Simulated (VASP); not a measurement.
Run report: BN, geometry relaxation (part 3 of 3)

The same run, continued: BN (4 atoms in the cell); Kohn-Sham DFT of a periodic cell, PBE with D3(BJ), VASP PAW PBE potentials, recommended, no spin polarisation (VASP 6.6.1); cutoff 250 eV, 15×15×6 k-mesh, Gaussian smearing of 0.02 eV. The structure derives from an entry of the Crystallography Open Database.

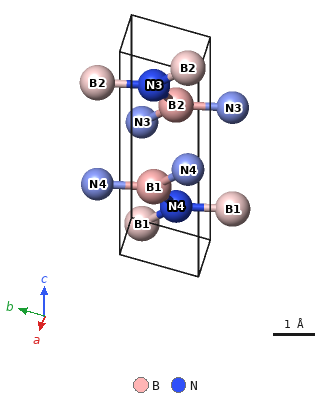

**Figure 1.** The geometry at step 4, counting from 0 (ball-and-stick view of the cell of the calculation, seen at an oblique angle; neighbours outside the cell are drawn fainter; atoms are numbered from 1 in the order of the input).

## Parts of OUTCAR, continued
```
 -----------------------------------------------------------------------------------
     -0.00000      1.40783      1.35460        -0.000000      0.000000     -0.000000
      1.21922      0.70391      4.06379        -0.000000     -0.000000      0.000000
     -0.00000      1.40783      4.06379        -0.000000      0.000000      0.000000
      1.21922      0.70391      1.35460         0.000000      0.000000      0.000000
 -----------------------------------------------------------------------------------
    total drift:                               -0.000002      0.000001      0.000000

  FREE ENERGIE OF THE ION-ELECTRON SYSTEM (eV)
  ---------------------------------------------------
  free  energy   TOTEN  =       -37.1658103400 eV

  energy  without entropy=      -37.1658103400  energy(sigma->0) =      -37.16581034

--------------------------------------- Ionic step        6  -------------------------------------------

 number of electron      15.9999990 magnetization

------------------------ aborting loop because EDIFF is reached ----------------------------------------

 Edisp (eV)   -0.76128

 E8    (eV) :    -0.2267

  FORCE on cell =-STRESS in cart. coord.  units (eV):
  Direction    XX          YY          ZZ          XY          YZ          ZX
  --------------------------------------------------------------------------------------
  -------------------------------------------------------------------------------------
  Total      -0.66150    -0.66150    -0.37874     0.00000    -0.00000     0.00000
  in kB     -38.49481   -38.49481   -22.03994     0.00000    -0.00000     0.00000
  external pressure =      -33.01 kB  Pullay stress =        0.00 kB

 VOLUME and BASIS-vectors are now :
 -----------------------------------------------------------------------------
  energy-cutoff  :      250.00
  volume of cell :       27.53
      direct lattice vectors                 reciprocal lattice vectors
     2.443986351 -0.000000000  0.000000000     0.409167588  0.236233017 -0.000000000
    -1.221993176  2.116554262 -0.000000000     0.000000000  0.472466035 -0.000000000
     0.000000000  0.000000000  5.322418955     0.000000000  0.000000000  0.187884495

 POSITION                                       TOTAL-FORCE (eV/Angst)
 -----------------------------------------------------------------------------------
     -0.00000      1.41104      1.33060         0.000000      0.000000     -0.000000
      1.22199      0.70552      3.99181        -0.000000      0.000000      0.000000
     -0.00000      1.41104      3.99181         0.000000     -0.000000      0.000000
      1.22199      0.70552      1.33060        -0.000000      0.000000      0.000000
 -----------------------------------------------------------------------------------
    total drift:                               -0.000002      0.000001      0.000000

  FREE ENERGIE OF THE ION-ELECTRON SYSTEM (eV)
  ---------------------------------------------------
  free  energy   TOTEN  =       -37.1780408242 eV

  energy  without entropy=      -37.1780408242  energy(sigma->0) =      -37.17804082

--------------------------------------- Ionic step        7  -------------------------------------------

 number of electron      15.9999990 magnetization

------------------------ aborting loop because EDIFF is reached ----------------------------------------

 Edisp (eV)   -0.76343

 E8    (eV) :    -0.2274

  FORCE on cell =-STRESS in cart. coord.  units (eV):
  Direction    XX          YY          ZZ          XY          YZ          ZX
  --------------------------------------------------------------------------------------
  -------------------------------------------------------------------------------------
  Total      -0.76005    -0.76005    -0.21655    -0.00000    -0.00000     0.00000
  in kB     -44.34696   -44.34696   -12.63484    -0.00000    -0.00000     0.00000
  external pressure =      -33.78 kB  Pullay stress =        0.00 kB

 VOLUME and BASIS-vectors are now :
 -----------------------------------------------------------------------------
  energy-cutoff  :      250.00
  volume of cell :       27.46
      direct lattice vectors                 reciprocal lattice vectors
     2.445070416 -0.000000000  0.000000000     0.408986176  0.236128279 -0.000000000
    -1.222535208  2.117493090 -0.000000000     0.000000000  0.472256559 -0.000000000
     0.000000000  0.000000000  5.303687320     0.000000000  0.000000000  0.188548068

 POSITION                                       TOTAL-FORCE (eV/Angst)
 -----------------------------------------------------------------------------------
     -0.00000      1.41166      1.32592        -0.000000      0.000000     -0.000000
      1.22254      0.70583      3.97777        -0.000000     -0.000000      0.000000
     -0.00000      1.41166      3.97777        -0.000000     -0.000000     -0.000000
      1.22254      0.70583      1.32592         0.000000      0.000000      0.000000
 -----------------------------------------------------------------------------------
    total drift:                               -0.000002      0.000001      0.000000

  FREE ENERGIE OF THE ION-ELECTRON SYSTEM (eV)
  ---------------------------------------------------
  free  energy   TOTEN  =       -37.1784562000 eV

  energy  without entropy=      -37.1784562000  energy(sigma->0) =      -37.17845620

--------------------------------------- Ionic step        8  -------------------------------------------

 number of electron      15.9999995 magnetization

------------------------ aborting loop because EDIFF is reached ----------------------------------------

 Edisp (eV)   -0.78034

 E8    (eV) :    -0.2324

  FORCE on cell =-STRESS in cart. coord.  units (eV):
  Direction    XX          YY          ZZ          XY          YZ          ZX
  --------------------------------------------------------------------------------------
  -------------------------------------------------------------------------------------
  Total       1.66965     1.66965     0.48445    -0.00000    -0.00000     0.00000
  in kB      99.84934    99.84934    28.97118    -0.00000    -0.00000     0.00000
  external pressure =       76.22 kB  Pullay stress =        0.00 kB

 VOLUME and BASIS-vectors are now :
 -----------------------------------------------------------------------------
  energy-cutoff  :      250.00
  volume of cell :       26.79
      direct lattice vectors                 reciprocal lattice vectors
     2.428017815 -0.000000000  0.000000000     0.411858593  0.237786670  0.000000000
    -1.214008908  2.102725104 -0.000000000     0.000000000  0.475573340  0.000000000
    -0.000000000 -0.000000000  5.247551962     0.000000000  0.000000000  0.190565050

 POSITION                                       TOTAL-FORCE (eV/Angst)
 -----------------------------------------------------------------------------------
     -0.00000      1.40182      1.31189        -0.000000      0.000000      0.000000
      1.21401      0.70091      3.93566         0.000000     -0.000000      0.000000
     -0.00000      1.40182      3.93566         0.000000     -0.000000      0.000000
      1.21401      0.70091      1.31189        -0.000000      0.000000      0.000000
 -----------------------------------------------------------------------------------
    total drift:                               -0.000002      0.000001      0.000000

  FREE ENERGIE OF THE ION-ELECTRON SYSTEM (eV)
  ---------------------------------------------------
  free  energy   TOTEN  =       -37.1708529811 eV

  energy  without entropy=      -37.1708529811  energy(sigma->0) =      -37.17085298

--------------------------------------- Ionic step        9  -------------------------------------------

 number of electron      15.9999991 magnetization

 Free energy of the ion-electron system (eV)
  ---------------------------------------------------
  ext. energy  EPLUGINS =         0.00000000
  ---------------------------------------------------
  free energy    TOTEN  =       -36.41159989 eV

  energy without entropy =      -36.41159989  energy(sigma->0) =      -36.41159989

 E-fermi :   5.1357     XC(G=0): -11.7579

 val. band max:        5.0290111103   @ k =   0.2667   0.2667   0.0000
 cond. band min:       9.1572961485   @ k =   0.4667   0.0667   0.3333
 fundamental gap:      4.1282850382
 Fermi energy:         5.1356830441

 k-point     1 :       0.0000    0.0000    0.0000
  band No.  band energies     occupation
      1     -14.1217      2.00000
      2     -12.8028      2.00000
      3      -3.2302      2.00000
      4       2.2831      2.00000
      5       3.5408      2.00000
      6       3.5408      2.00000
      7       3.9179      2.00000
      8       3.9179      2.00000
      9      12.4645      0.00000
     10      16.8049      0.00000
     11      16.8049      0.00000
     12      18.4725      0.00000

 k-point     2 :       0.0667    0.0000    0.0000
  band No.  band energies     occupation
      1     -14.0272      2.00000
      2     -12.7186      2.00000
      3      -3.1111      2.00000
      4       2.3673      2.00000
      5       3.1260      2.00000
      6       3.3349      2.00000
      7       3.4119      2.00000
      8       3.6826      2.00000
      9      12.6335      0.00000
     10      16.6991      0.00000
     11      17.2276      0.00000
     12      17.4094      0.00000

 k-point     3 :       0.1333   -0.0000    0.0000
  band No.  band energies     occupation
      1     -13.7414      2.00000
      2     -12.4651      2.00000
      3      -2.7252      2.00000
      4       2.1857      2.00000
      5       2.4724      2.00000
      6       2.6752      2.00000
      7       2.8708      2.00000
      8       3.2244      2.00000
      9      13.0744      0.00000
     10      16.4342      0.00000
     11      16.9638      0.00000
     12      17.5022      0.00000

 k-point     4 :       0.2000   -0.0000    0.0000
  band No.  band energies     occupation
      1     -13.2756      2.00000
      2     -12.0569      2.00000
      3      -2.1027      2.00000
      4       0.7075      2.00000
      5       1.1245      2.00000
      6       2.2465      2.00000
      7       2.6362      2.00000
      8       3.1541      2.00000
      9      13.6607      0.00000
     10      15.2603      0.00000
     11      16.0544      0.00000
     12      16.7306      0.00000

 k-point     5 :       0.2667   -0.0000    0.0000
  band No.  band energies     occupation
      1     -12.6508      2.00000
      2     -11.5208      2.00000
      3      -1.2471      2.00000
      4      -0.9384      2.00000
      5      -0.4401      2.00000
      6       1.5697      2.00000
      7       1.9172      2.00000
      8       3.7613      2.00000
      9      13.3194      0.00000
     10      14.2787      0.00000
     11      15.5856      0.00000
     12      15.6790      0.00000

 [... the levels of 18 k-points are left out ...]

 k-point    24 :       0.4000    0.2000    0.0000
  band No.  band energies     occupation
      1      -9.9556      2.00000
      2      -9.6882      2.00000
      3      -4.1532      2.00000
      4      -3.7709      2.00000
      5      -1.4319      2.00000
      6      -0.9881      2.00000
      7       2.8360      2.00000
      8       4.6942      2.00000
      9       9.9393      0.00000
     10      11.7993      0.00000
     11      16.5659      0.00000
     12      18.1429      0.00000

 [... further k-points ...]

------------------------ aborting loop because EDIFF is reached ----------------------------------------

 Edisp (eV)   -0.76892

 E8    (eV) :    -0.2290

  FORCE on cell =-STRESS in cart. coord.  units (eV):
  Direction    XX          YY          ZZ          XY          YZ          ZX
  --------------------------------------------------------------------------------------
  -------------------------------------------------------------------------------------
  Total      -0.00444    -0.00444     0.00237     0.00000    -0.00000     0.00000
  in kB      -0.26138    -0.26138     0.13937     0.00000    -0.00000     0.00000
  external pressure =       -0.13 kB  Pullay stress =        0.00 kB

 VOLUME and BASIS-vectors are now :
 -----------------------------------------------------------------------------
  energy-cutoff  :      250.00
  volume of cell :       27.25
      direct lattice vectors                 reciprocal lattice vectors
     2.439663108 -0.000000000  0.000000000     0.409892660  0.236651638  0.000000000
    -1.219831554  2.112810224 -0.000000000     0.000000000  0.473303276  0.000000000
    -0.000000000 -0.000000000  5.285887033     0.000000000  0.000000000  0.189183006

 POSITION                                       TOTAL-FORCE (eV/Angst)
 -----------------------------------------------------------------------------------
     -0.00000      1.40854      1.32147         0.000000      0.000000     -0.000000
      1.21983      0.70427      3.96442         0.000000     -0.000000      0.000000
     -0.00000      1.40854      3.96442        -0.000000      0.000000      0.000000
      1.21983      0.70427      1.32147         0.000000     -0.000000      0.000000
 -----------------------------------------------------------------------------------
    total drift:                               -0.000002      0.000001      0.000000

  FREE ENERGIE OF THE ION-ELECTRON SYSTEM (eV)
  ---------------------------------------------------
  free  energy   TOTEN  =       -37.1805219001 eV

  energy  without entropy=      -37.1805219001  energy(sigma->0) =      -37.18052190

 reached required accuracy - stopping structural energy minimisation
```

## CONTCAR
```
BN
   1.00000000000000
     2.4396631080028053   -0.0000000000000000    0.0000000000000000
    -1.2198315540014026    2.1128102238510476   -0.0000000000000000
    -0.0000000000000000   -0.0000000000000000    5.2858870333504644
  B               N
     2     2
Direct
     0.3333333300000021    0.6666666699999979    0.2500000000000000
     0.6666666699999979    0.3333333300000021    0.7500000000000000
     0.3333333300000021    0.6666666699999979    0.7500000000000000
     0.6666666699999979    0.3333333300000021    0.2500000000000000

  0.00000000E+00  0.00000000E+00  0.00000000E+00
  0.00000000E+00  0.00000000E+00  0.00000000E+00
  0.00000000E+00  0.00000000E+00  0.00000000E+00
  0.00000000E+00  0.00000000E+00  0.00000000E+00
```

## Trajectory as extended XYZ (Å, eV, eV/Å), 9 frames, from step=0 to step=8
```
4
Lattice="2.4982 0.0000 0.0000 -1.2491 2.1635 0.0000 0.0000 0.0000 6.6357" Properties=species:S:1:pos:R:3:forces:R:3 step=0 energy=-35.55742
B     0.0000    1.4424    1.6589    0.0000   0.0000   0.0000
B     1.2491    0.7212    4.9768    0.0000   0.0000   0.0000
N     0.0000    1.4424    4.9768    0.0000   0.0000   0.0000
N     1.2491    0.7212    1.6589    0.0000   0.0000   0.0000
4
Lattice="2.2022 -0.0000 0.0000 -1.1011 1.9071 -0.0000 0.0000 0.0000 5.6074" Properties=species:S:1:pos:R:3:forces:R:3 step=1 energy=-33.44803
B     0.0000    1.2714    1.4018    0.0000   0.0000   0.0000
B     1.1011    0.6357    4.2055    0.0000   0.0000   0.0000
N     0.0000    1.2714    4.2055    0.0000   0.0000   0.0000
N     1.1011    0.6357    1.4018    0.0000   0.0000   0.0000
4
Lattice="2.3965 -0.0000 0.0000 -1.1982 2.0754 -0.0000 0.0000 0.0000 6.2822" Properties=species:S:1:pos:R:3:forces:R:3 step=2 energy=-36.38982
B     0.0000    1.3836    1.5705    0.0000   0.0000   0.0000
B     1.1982    0.6918    4.7116    0.0000   0.0000   0.0000
N     0.0000    1.3836    4.7116    0.0000   0.0000   0.0000
N     1.1982    0.6918    1.5705    0.0000   0.0000   0.0000
4
Lattice="2.3898 -0.0000 0.0000 -1.1949 2.0696 -0.0000 0.0000 0.0000 6.2590" Properties=species:S:1:pos:R:3:forces:R:3 step=3 energy=-36.39421
B     0.0000    1.3797    1.5648    0.0000   0.0000   0.0000
B     1.1949    0.6899    4.6943    0.0000   0.0000   0.0000
N     0.0000    1.3797    4.6943    0.0000   0.0000   0.0000
N     1.1949    0.6899    1.5648    0.0000   0.0000   0.0000
4
Lattice="2.4384 -0.0000 0.0000 -1.2192 2.1117 -0.0000 0.0000 0.0000 5.4184" Properties=species:S:1:pos:R:3:forces:R:3 step=4 energy=-37.16581
B     0.0000    1.4078    1.3546    0.0000   0.0000   0.0000
B     1.2192    0.7039    4.0638    0.0000   0.0000   0.0000
N     0.0000    1.4078    4.0638    0.0000   0.0000   0.0000
N     1.2192    0.7039    1.3546    0.0000   0.0000   0.0000
4
Lattice="2.4440 -0.0000 0.0000 -1.2220 2.1166 -0.0000 0.0000 0.0000 5.3224" Properties=species:S:1:pos:R:3:forces:R:3 step=5 energy=-37.17804
B     0.0000    1.4110    1.3306    0.0000   0.0000   0.0000
B     1.2220    0.7055    3.9918    0.0000   0.0000   0.0000
N     0.0000    1.4110    3.9918    0.0000   0.0000   0.0000
N     1.2220    0.7055    1.3306    0.0000   0.0000   0.0000
4
Lattice="2.4451 -0.0000 0.0000 -1.2225 2.1175 -0.0000 0.0000 0.0000 5.3037" Properties=species:S:1:pos:R:3:forces:R:3 step=6 energy=-37.17846
B     0.0000    1.4117    1.3259    0.0000   0.0000   0.0000
B     1.2225    0.7058    3.9778    0.0000   0.0000   0.0000
N     0.0000    1.4117    3.9778    0.0000   0.0000   0.0000
N     1.2225    0.7058    1.3259    0.0000   0.0000   0.0000
4
Lattice="2.4280 -0.0000 0.0000 -1.2140 2.1027 -0.0000 -0.0000 -0.0000 5.2476" Properties=species:S:1:pos:R:3:forces:R:3 step=7 energy=-37.17085
B     0.0000    1.4018    1.3119    0.0000   0.0000   0.0000
B     1.2140    0.7009    3.9357    0.0000   0.0000   0.0000
N     0.0000    1.4018    3.9357    0.0000   0.0000   0.0000
N     1.2140    0.7009    1.3119    0.0000   0.0000   0.0000
4
Lattice="2.4397 -0.0000 0.0000 -1.2198 2.1128 -0.0000 -0.0000 -0.0000 5.2859" Properties=species:S:1:pos:R:3:forces:R:3 step=8 energy=-37.18052
B     0.0000    1.4085    1.3215    0.0000   0.0000   0.0000
B     1.2198    0.7043    3.9644    0.0000   0.0000   0.0000
N     0.0000    1.4085    3.9644    0.0000   0.0000   0.0000
N     1.2198    0.7043    1.3215    0.0000   0.0000   0.0000
```

This output came from the following input.

## INCAR
```
ALGO = Normal ; EDIFF = 1E-7
EDIFFG = -0.002 ; ENCUT = 250
GGA = PE ; IBRION = 2
ISIF = 3 ; ISMEAR = 0
IVDW = 12 ; KPAR = 4
LASPH = T ; LCHARG = F
LREAL = F ; LWAVE = F
NELM = 80 ; NSW = 80
PREC = Accurate ; SIGMA = 0.02
```

## KPOINTS
```
k-points
0
Gamma
  15 15 6
```

## POSCAR
```
BN
1.0
    2.4982400000      0.0000000000      0.0000000000
   -1.2491200000      2.1635393000      0.0000000000
    0.0000000000      0.0000000000      6.6357000000
B N
2 2
Direct
    0.3333333300      0.6666666700      0.2500000000
    0.6666666700      0.3333333300      0.7500000000
    0.3333333300      0.6666666700      0.7500000000
    0.6666666700      0.3333333300      0.2500000000
```

Run as:
```bash
cat potpaw_PBE.64/B/POTCAR potpaw_PBE.64/N/POTCAR > POTCAR
mpirun -np 4 vasp_std > vasp.out
```

## Key numbers

- outcome: converged
- space group (tolerance 0.01 Å): P6₃/mmc (194)
- electrons treated: 16
- free energy: −37.1805 eV
- dispersion energy: −0.7689 eV
- gap on the k-point mesh: 4.13 eV
- pressure: −0.01 GPa
- final volume: 27.25 Å³
- largest force (length of the vector) at the end: under 0.001 eV/Å
- final cell: a = 2.440 Å, b = 2.440 Å, c = 5.286 Å, α = 90.00°, β = 90.00°, γ = 120.00°
- hardware: 4 threads of AMD EPYC (Zen 3), 360 GiB of memory available, shared host
- wall time: 74 s (CPU time 4.9 min)
- peak memory: 0.12 GiB

## Remarks

The volume changed by more than 5 % on the plane waves of the start, so the result carries a basis error; a second relaxation from the end is advised.

In VASP's log, the TOTEN of an electronic step leaves out the dispersion correction, which the final TOTEN includes.

Checking the settings:

A setting needs another look in the VASP run above. ENCUT = 250 eV lies below the default cutoff (ENMAX) of the N potential. An incomplete basis shows most in the stress, where it acts as a false pressure (Pulay stress), and so also in a relaxed cell. The usual choice for stresses is about 1.3 times the largest ENMAX.

The run was repeated with this line in the INCAR, all else as before:

```
ENCUT = 520
```

|  | first run | second run |
| --- | --- | --- |
| relaxed volume per atom (Å³) | 6.81 | 8.96 |
| relaxed length of the first cell vector (Å) | 2.440 | 2.507 |
| relaxed length of the third cell vector (Å) | 5.286 | 6.585 |
| gap on the k mesh (eV) | 4.13 | 4.27 |

With the change the relaxed volume per atom grows by 2.15 Å³ (32 %) and the gap rises by 0.14 eV. As far as this setting goes, the second run's values are the better ones. The other settings and the input cell are as before, and weren't tested.

Both runs used VASP 6.6.1, the later one in a build with local bug fixes that don't change this comparison. The second took 93 s on one core of an Intel Xeon 6975P-C, on a shared host.
